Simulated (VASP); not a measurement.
Single-point calculation of MoN₂

System: MoN₂ (3 atoms in the cell).
Method: Kohn-Sham DFT of a periodic cell, PBE with D3(BJ), VASP PAW PBE potentials, recommended, no spin polarisation (VASP 6.6.1).

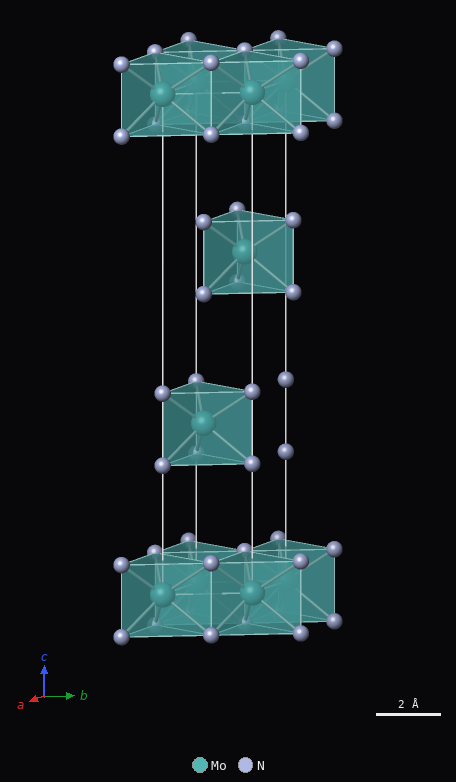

Fig. 1: The input geometry (polyhedral view of the cell 3 times as large as that of the calculation, set on its symmetry axes, seen slightly off an axis; polyhedra are completed across the faces of the cell).

### Key numbers

```csv
quantity,value
outcome,converged
space group (tolerance 0.01 Å),R3m (160)
electrons treated,24
free energy,−26.7437 eV
dispersion energy,−0.7415 eV
Fermi energy,5.293 eV
gap on the k-point mesh,none (metallic)
pressure,−8.07 GPa
largest force (length of the vector),0.833 eV/Å
hardware,"1 thread of Intel Xeon (Granite Rapids), 64 GiB of memory available, shared host"
wall time,24 s
peak memory,0.19 GiB
```

### INCAR
```
SYSTEM = MoN2
ALGO     = Normal         ! electronic algorithm
EDIFF    = 1E-7           ! SCF threshold, eV
ENCUT    = 300            ! plane-wave cutoff, eV
GGA      = PE             ! functional
ISIF     = 2              ! what is computed and relaxed
ISMEAR   = 0              ! smearing method
IVDW     = 12             ! dispersion correction
LASPH    = .TRUE.         ! aspherical terms in the spheres
LCHARG   = .FALSE.        ! write CHGCAR
LREAL    = .FALSE.        ! projectors in reciprocal space
LWAVE    = .FALSE.        ! write WAVECAR
NBANDS   = 19             ! bands
NELM     = 80             ! most SCF steps
PREC     = Accurate       ! precision mode
SIGMA    = 0.02           ! smearing width, eV
```

### KPOINTS
```
k-points
0
G
  9 9 9
  0 0 0
```

### POSCAR
```
MoN2
1.0
    1.4270000000      0.8238788300      5.3126666700
   -1.4270000000      0.8238788300      5.3126666700
    0.0000000000     -1.6477576700      5.3126666700
Mo N
1 2
Direct
    1.0000000000      0.0000000000      0.0000000000
    0.2580000000      0.2580000000      0.2580000000
    0.4020000000      0.4020000000      0.4020000000
```

Launched with:
```bash
mpirun -np 1 vasp_std > vasp.out
```

### OSZICAR
```
N       E                     dE             d eps       ncg     rms          rms(c)
DAV:   1     0.112321010266E+03    0.11232E+03   -0.10382E+04  3361   0.833E+02
DAV:   2    -0.279981589875E+02   -0.14032E+03   -0.13683E+03  3946   0.272E+02
DAV:   3    -0.317869741941E+02   -0.37888E+01   -0.37675E+01  3628   0.442E+01
DAV:   4    -0.318075007615E+02   -0.20527E-01   -0.20523E-01  3566   0.352E+00
DAV:   5    -0.318076349484E+02   -0.13419E-03   -0.13419E-03  3686   0.267E-01    0.455E+01
DAV:   6    -0.309273992004E+02    0.88024E+00   -0.10751E+02  3470   0.480E+01    0.165E+01
DAV:   7    -0.266136298980E+02    0.43138E+01   -0.45761E+01  3482   0.358E+01    0.135E+01
DAV:   8    -0.263996828754E+02    0.21395E+00   -0.93655E+00  3594   0.132E+01    0.683E+00
DAV:   9    -0.260133598349E+02    0.38632E+00   -0.35083E+00  3601   0.656E+00    0.207E+00
DAV:  10    -0.260039559088E+02    0.94039E-02   -0.20377E-01  3568   0.236E+00    0.554E-01
DAV:  11    -0.260022990451E+02    0.16569E-02   -0.20690E-02  3473   0.734E-01    0.287E-01
DAV:  12    -0.260021966078E+02    0.10244E-03   -0.19317E-03  3452   0.254E-01    0.103E-01
DAV:  13    -0.260021963993E+02    0.20848E-06   -0.19416E-04  3551   0.893E-02    0.438E-02
DAV:  14    -0.260021962806E+02    0.11869E-06   -0.37727E-05  3311   0.337E-02    0.142E-02
DAV:  15    -0.260021991777E+02   -0.28970E-05   -0.34281E-06  3374   0.117E-02    0.330E-03
DAV:  16    -0.260021994086E+02   -0.23096E-06   -0.37324E-07  3356   0.379E-03    0.101E-03
DAV:  17    -0.260021994505E+02   -0.41902E-07   -0.11613E-07  2667   0.194E-03
   1 F= -.26743684E+02 E0= -.26743419E+02  d E =-.529593E-03
```

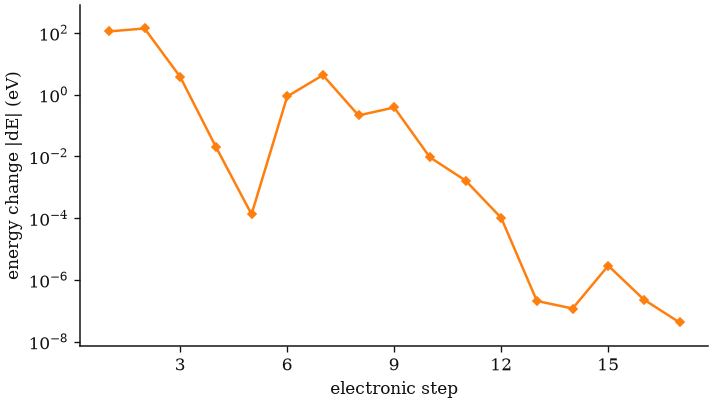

Fig. 2: Convergence of the self-consistent field: energy change |dE| against the electronic step. It takes 17 electronic steps. The density is held fixed in the first few steps, and dE rises again when its update begins.

### Parts of OUTCAR
```
SYSTEM = MoN2
   EDIFF = 1E-7
   ENCUT = 300
   GGA = PE
   ISIF = 2
   ISMEAR = 0
   IVDW = 12
   LASPH = .TRUE.
   LREAL = .FALSE.
   NELM = 80
   PREC = Accurate
 IVDW          = 12
 VDW_S6        =  1.00000000  s6, scaling of the dipole-dipole dispersion
 VDW_S8        =  0.78750002  s8, scaling of the dipole-quadrupole dispersion
 VDW_A1        =  0.42890000  a1, scaling of the critical radii
 VDW_A2        =  4.44070005  a2, offset of the critical radii
 VDW_RADIUS    = 50.20216178  two-body interaction cutoff (in Angstroms)
 VDW_CNRADIUS  = 21.16708996  CN, coordination number cutoff (in Angstroms)

 ion  position               nearest neighbor table
   1  0.000  0.000  0.000-   3 1.98   3 1.98   3 1.98   2 2.04   2 2.04   2 2.04
   2  0.258  0.258  0.258-   1 2.04   1 2.04   1 2.04
   3  0.402  0.402  0.402-   1 1.98   1 1.98   1 1.98

  LATTYP: Found a trigonal (rhomboedric) cell.
 ALAT       =     5.5623315681
 COS(alpha) =     0.8683671773

  Lattice vectors:

 A1 = (   1.4270000000,   0.8238788300,   5.3126666700)
 A2 = (  -1.4270000000,   0.8238788300,   5.3126666700)
 A3 = (   0.0000000000,  -1.6477576700,   5.3126666700)

Analysis of symmetry for initial positions (statically):
=====================================================================
 Subroutine PRICEL returns:
 Original cell was already a primitive cell.

 Routine SETGRP: Setting up the symmetry group for a
 trigonal (rhombohedral) supercell.

 Subroutine GETGRP returns: Found  6 space group operations
 (whereof  6 operations were pure point group operations)
 out of a pool of 12 trial point group operations.

The static configuration has the point symmetry C_3v.

Analysis of symmetry for dynamics (positions and initial velocities):
=====================================================================
 Subroutine PRICEL returns:
 Original cell was already a primitive cell.

 Routine SETGRP: Setting up the symmetry group for a
 trigonal (rhombohedral) supercell.

 Subroutine GETGRP returns: Found  6 space group operations
 (whereof  6 operations were pure point group operations)
 out of a pool of 12 trial point group operations.

The dynamic configuration has the point symmetry C_3v.

 Subroutine INISYM returns: Found  6 space group operations
 (whereof  6 operations are pure point group operations),
 and found     1 'primitive' translations

----------------------------------------------------------------------------------------

                                     Primitive cell

  volume of cell :      37.4758

  direct lattice vectors                    reciprocal lattice vectors
     1.427000000  0.823878830  5.312666670     0.350385424  0.202295119  0.062743130
    -1.427000000  0.823878830  5.312666670    -0.350385424  0.202295119  0.062743130
     0.000000000 -1.647757670  5.312666670     0.000000000 -0.404590238  0.062743129

  length of vectors
     5.562331568  5.562331568  5.562331569     0.409426380  0.409426380  0.409426380

  position of ions in fractional coordinates (direct lattice)
     0.000000000  0.000000000  0.000000000
     0.258000000  0.258000000  0.258000000
     0.402000000  0.402000000  0.402000000

  ion indices of the primitive-cell ions
   primitive index   ion index
                 1           1
                 2           2
                 3           3

----------------------------------------------------------------------------------------

 KPOINTS: k-points

Automatic generation of k-mesh.
 Grid dimensions read from file:
 generate k-points for:    9    9    9

 Generating k-lattice:

  Cartesian coordinates                     Fractional coordinates (reciprocal lattice)
     0.038931714  0.022477235  0.006971459     0.111111111  0.000000000 -0.000000000
    -0.038931714  0.022477235  0.006971459     0.000000000  0.111111111 -0.000000000
     0.000000000 -0.044954471  0.006971459     0.000000000  0.000000000  0.111111111

  Length of vectors
     0.045491820  0.045491820  0.045491820

  Shift w.r.t. Gamma in fractional coordinates (k-lattice)
     0.000000000  0.000000000  0.000000000

 Subroutine IBZKPT returns following result:
 ===========================================

 Found     85 irreducible k-points:

 Following reciprocal coordinates:
            Coordinates               Weight
  0.000000  0.000000  0.000000      1.000000
  0.111111  0.000000  0.000000      6.000000
  0.222222 -0.000000 -0.000000      6.000000
  0.333333  0.000000  0.000000      6.000000
  0.444444 -0.000000 -0.000000      6.000000
  0.111111  0.111111  0.000000      6.000000
  0.222222  0.111111  0.000000     12.000000
  0.333333  0.111111  0.000000     12.000000
  0.444444  0.111111 -0.000000     12.000000
 -0.444444  0.111111  0.000000     12.000000
 -0.333333  0.111111  0.000000     12.000000
 -0.222222  0.111111  0.000000     12.000000
 -0.111111  0.111111  0.000000      6.000000
  0.222222  0.222222  0.000000      6.000000
  0.333333  0.222222 -0.000000     12.000000
  0.444444  0.222222 -0.000000     12.000000
 -0.444444  0.222222  0.000000     12.000000
 -0.333333  0.222222  0.000000     12.000000
 -0.222222  0.222222  0.000000      6.000000
  0.333333  0.333333  0.000000      6.000000
  0.444444  0.333333 -0.000000     12.000000
 -0.444444  0.333333 -0.000000     12.000000
 -0.333333  0.333333  0.000000      6.000000
  0.444444  0.444444  0.000000      6.000000
 [... further k-points ...]
   k-points           NKPTS =     85   k-points in BZ     NKDIM =     85   number of bands    NBANDS=     19
   number of dos      NEDOS =    301   number of ions     NIONS =      3
   total plane-waves  NPLWV =  32768
   dimension x,y,z NGX =    32 NGY =   32 NGZ =   32
   dimension x,y,z NGXF=    64 NGYF=   64 NGZF=   64
   ions per type =               1   2
   NGX,Y,Z   is equivalent  to a cutoff of   9.56,  9.56,  9.56 a.u.
   NGXF,Y,Z  is equivalent  to a cutoff of  19.13, 19.13, 19.13 a.u.
 SYSTEM =  MoN2
   PREC   = accura    normal or accurate (medium, high low for compatibility)
   ISTART =      0    job   : 0-new  1-cont  2-samecut
   ICHARG =      2    charge: 1-file 2-atom 10-const
   ISPIN  =      1    spin polarized calculation?
   LNONCOLLINEAR =      F non collinear calculations
   LSORBIT =      F    spin-orbit coupling
   LASPH  =      T    aspherical Exc in radial PAW
   ENCUT  =  300.0 eV  22.05 Ry    4.70 a.u.   7.86  7.86  7.86*2*pi/ulx,y,z
   NELM   =     80;   NELMIN=  2; NELMDL= -5     # of ELM steps
   EDIFF  = 0.1E-06   stopping-criterion for ELM
   LREAL  =      F    real-space projection
   EDIFFG = 0.1E-05   stopping-criterion for IOM
   NSW    =      0    number of steps for IOM
   IBRION =     -1    ionic relax: 0-MD 1-quasi-New 2-CG
   NFREE  =      0    steps in history (QN), initial steepest desc. (CG)
   ISIF   =      2    stress and relaxation
   ISYM   =      2    0-nonsym 1-usesym 2-fastsym
   POTIM  = 0.5000    time-step for ionic-motion
   TEBEG  =    0.0;   TEEND  =   0.0 temperature during run
   PSTRESS=    0.0 pullay stress
   NELECT =      24.0000    total number of electrons
   NUPDOWN=      -1.0000    fix difference up-down
   EMIN   =  10.00;   EMAX   =-10.00  energy-range for DOS
   EFERMI =   0.00;   METHOD = LEGACY
   ISMEAR =     0;   SIGMA  =   0.02  broadening in eV -4-tet -1-fermi 0-gaus
   EFERMI_NEDOS =   21; number of points for ismear=-14 and -15
   IALGO  =     38    algorithm
   IMIX   =      4    mixing-type and parameters
     AMIX     =   0.40;   BMIX     =  1.00
     AMIX_MAG =   1.60;   BMIX_MAG =  1.00
  volume/ion in A,a.u.               =      12.49        84.30
  Fermi-wavevector in a.u.,A,eV,Ry     =   1.411112  2.666615 27.092431  1.991238
  Thomas-Fermi vector in A             =   2.532997
   LORBIT       =      0    0 simple, 1 ext, 2 COOP (PROOUT), +10 PAW based schemes
   GGA     = PE    functional components
   LHFCALC =     F    Hartree Fock is set to
   AEXX    =    0.0000 exact exchange contribution
   IVDW    =    12    specifies the selected vdW correction
   LEPSILON=     F    determine dielectric tensor
   LRPA    =     F    only Hartree local field effects (RPA)
 non-spin polarized calculation
 Gauss-broadening in eV      SIGMA  =   0.02
  energy-cutoff  :      300.00
  volume of cell :       37.48
 maximum number of plane-waves:       453
   NGX = 15   NGY = 15   NGZ = 15

 number of electron      24.0000002 magnetization

 Free energy of the ion-electron system (eV)
  ---------------------------------------------------
  ext. energy  EPLUGINS =         0.00000000
  ---------------------------------------------------
  free energy    TOTEN  =       -26.00219945 eV

  energy without entropy =      -26.00166986  energy(sigma->0) =      -26.00193465

 E-fermi :   5.2934     XC(G=0): -10.8863

 val. band max:        5.2847983971   @ k =   0.3333   0.0000   0.0000
 cond. band min:       5.2998117390   @ k =  -0.4444   0.2222   0.2222
 fundamental gap:      0.0150133419
 Fermi energy:         5.2934112811

 k-point     1 :       0.0000    0.0000    0.0000
  band No.  band energies     occupation
      1     -55.9391      2.00000
      2     -30.1689      2.00000
      3     -29.6227      2.00000
      4     -29.6227      2.00000
      5     -10.6500      2.00000
      6      -7.4649      2.00000
      7      -1.0839      2.00000
      8       0.7816      2.00000
      9       0.7816      2.00000
     10       3.1223      2.00000
     11       3.1223      2.00000
     12       5.7555      0.00000
     13       7.3564      0.00000
     14       9.5458      0.00000
     15       9.5458      0.00000
     16      10.3064      0.00000
     17      10.3064      0.00000
     18      11.9661      0.00000
     19      15.7769      0.00000

 k-point     2 :       0.1111    0.0000    0.0000
  band No.  band energies     occupation
      1     -55.9208      2.00000
      2     -30.1406      2.00000
      3     -29.7691      2.00000
      4     -29.6531      2.00000
      5     -10.4167      2.00000
      6      -7.5644      2.00000
      7      -0.8892      2.00000
      8       0.5739      2.00000
      9       1.0724      2.00000
     10       2.8010      2.00000
     11       2.8420      2.00000
     12       5.8896      0.00000
     13       7.1429      0.00000
     14       9.4886      0.00000
     15       9.8428      0.00000
     16      10.1684      0.00000
     17      10.2816      0.00000
     18      12.7364      0.00000
     19      16.1685      0.00000

 k-point     3 :       0.2222   -0.0000   -0.0000
  band No.  band energies     occupation
      1     -55.8747      2.00000
      2     -30.1310      2.00000
      3     -30.0648      2.00000
      4     -29.7295      2.00000
      5      -9.8595      2.00000
      6      -7.8133      2.00000
      7      -0.8009      2.00000
      8       0.7514      2.00000
      9       1.6650      2.00000
     10       2.2388      2.00000
     11       2.4552      2.00000
     12       5.7686      0.00000
     13       6.2150      0.00000
     14       9.6823      0.00000
     15       9.7218      0.00000
     16      10.2834      0.00000
     17      11.0021      0.00000
     18      14.4855      0.00000
     19      17.1198      0.00000

 k-point     4 :       0.3333    0.0000    0.0000
  band No.  band energies     occupation
      1     -55.8211      2.00000
      2     -30.5176      2.00000
      3     -29.9829      2.00000
      4     -29.8150      2.00000
      5      -9.3005      2.00000
      6      -8.0794      2.00000
      7      -0.8602      2.00000
      8       1.4260      2.00000
      9       1.4498      2.00000
     10       1.8642      2.00000
     11       3.2025      2.00000
     12       5.2848      1.45749
     13       5.4983      0.00000
     14       9.3180      0.00000
     15       9.7865      0.00000
     16      10.8779      0.00000
     17      11.8988      0.00000
     18      16.0731      0.00000
     19      18.5083      0.00000

 k-point     5 :       0.4444   -0.0000   -0.0000
  band No.  band energies     occupation
      1     -55.7861      2.00000
      2     -30.7619      2.00000
      3     -29.9273      2.00000
      4     -29.8699      2.00000
      5      -9.0141      2.00000
      6      -8.2220      2.00000
      7      -0.5812      2.00000
      8       1.1601      2.00000
      9       1.3551      2.00000
     10       1.5524      2.00000
     11       4.0104      2.00000
     12       5.2638      1.96363
     13       5.6422      0.00000
     14       9.0629      0.00000
     15       9.2222      0.00000
     16      11.3750      0.00000
     17      12.4156      0.00000
     18      17.2246      0.00000
     19      18.4303      0.00000

 [... the levels of 18 k-points are left out ...]

 k-point    24 :       0.4444    0.4444    0.0000
  band No.  band energies     occupation
      1     -55.7859      2.00000
      2     -30.7618      2.00000
      3     -29.9273      2.00000
      4     -29.8699      2.00000
      5      -9.0034      2.00000
      6      -8.2430      2.00000
      7      -0.5191      2.00000
      8       1.1916      2.00000
      9       1.3854      2.00000
     10       1.6366      2.00000
     11       3.9669      2.00000
     12       4.9542      2.00000
     13       5.7143      0.00000
     14       9.0343      0.00000
     15       9.2603      0.00000
     16      11.1455      0.00000
     17      12.5078      0.00000
     18      17.4409      0.00000
     19      19.0206      0.00000

 [... further k-points ...]

------------------------ aborting loop because EDIFF is reached ----------------------------------------

 Edisp (eV)   -0.74148

 E8    (eV) :    -0.2829

  FORCE on cell =-STRESS in cart. coord.  units (eV):
  Direction    XX          YY          ZZ          XY          YZ          ZX
  --------------------------------------------------------------------------------------
  -------------------------------------------------------------------------------------
  Total      -0.21385    -0.21385    -5.23598     0.00000     0.00000     0.00000
  in kB      -9.14242    -9.14242  -223.85010     0.00000     0.00000     0.00000
  external pressure =      -80.71 kB  Pullay stress =        0.00 kB

 VOLUME and BASIS-vectors are now :
 -----------------------------------------------------------------------------
  energy-cutoff  :      300.00
  volume of cell :       37.48
      direct lattice vectors                 reciprocal lattice vectors
     1.427000000  0.823878830  5.312666670     0.350385424  0.202295119  0.062743130
    -1.427000000  0.823878830  5.312666670    -0.350385424  0.202295119  0.062743130
     0.000000000 -1.647757670  5.312666670     0.000000000 -0.404590238  0.062743129

 POSITION                                       TOTAL-FORCE (eV/Angst)
 -----------------------------------------------------------------------------------
      0.00000      0.00000      0.00000         0.000000      0.000000     -0.734929
      0.00000     -0.00000      4.11200         0.000000      0.000000     -0.098364
      0.00000     -0.00000      6.40708         0.000000     -0.000000      0.833293
 -----------------------------------------------------------------------------------
    total drift:                               -0.000000      0.000000     -0.000006

  FREE ENERGIE OF THE ION-ELECTRON SYSTEM (eV)
  ---------------------------------------------------
  free  energy   TOTEN  =       -26.7436837947 eV

  energy  without entropy=      -26.7431542019  energy(sigma->0) =      -26.74341900
```

### CONTCAR
```
MoN2
   1.00000000000000
     1.4270000000000000    0.8238788300000000    5.3126666699999996
    -1.4270000000000000    0.8238788300000000    5.3126666699999996
     0.0000000000000000   -1.6477576700000001    5.3126666699999996
  Mo              N
     1     2
Direct
     0.0000000000000000    0.0000000000000000    0.0000000000000000
     0.2580000000000027    0.2580000000000027    0.2580000000000027
     0.4020000000000010    0.4020000000000010    0.4020000000000010

  0.00000000E+00  0.00000000E+00  0.00000000E+00
  0.00000000E+00  0.00000000E+00  0.00000000E+00
  0.00000000E+00  0.00000000E+00  0.00000000E+00
```

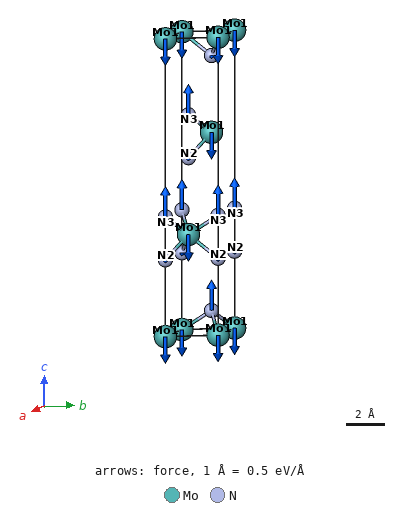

Fig. 3: Forces on the atoms as blue arrows (ball-and-stick view of the cell 3 times as large as that of the calculation, set on its symmetry axes, seen slightly off an axis; atoms are numbered from 1 in the order of the input). The largest act on N3 (0.83 eV/Å); Mo1 (0.73 eV/Å). The geometry is not a stationary point of this energy.

In VASP's log, the TOTEN of an electronic step leaves out the dispersion correction, which the final TOTEN includes.

A closer look at the VASP input:

A setting needs another look in the VASP run above. ENCUT = 300 eV lies below the default cutoff (ENMAX) of the N potential. An incomplete basis shows most in the stress, where it acts as a false pressure (Pulay stress), and so also in a relaxed cell. The usual choice for stresses is about 1.3 times the largest ENMAX.

So the calculation was run again with this line in the INCAR, and nothing else changed:

```
ENCUT = 520
```

|  | first run | second run |
| --- | --- | --- |
| pressure (GPa) | -8.07 | 13.75 |
| largest force on an atom (eV/Å) | 0.833 | 0.759 |

With the change the pressure rises by 21.82 GPa and the largest force falls by 0.074 eV/Å. As far as this setting goes, the second run's values are the better ones. The other settings and the input cell are as before, and weren't tested.

Both runs used VASP 6.6.1, the later one in a build with local bug fixes that don't change this comparison. The second took 99 s on one core of an Intel Xeon 6975P-C, on a shared host.
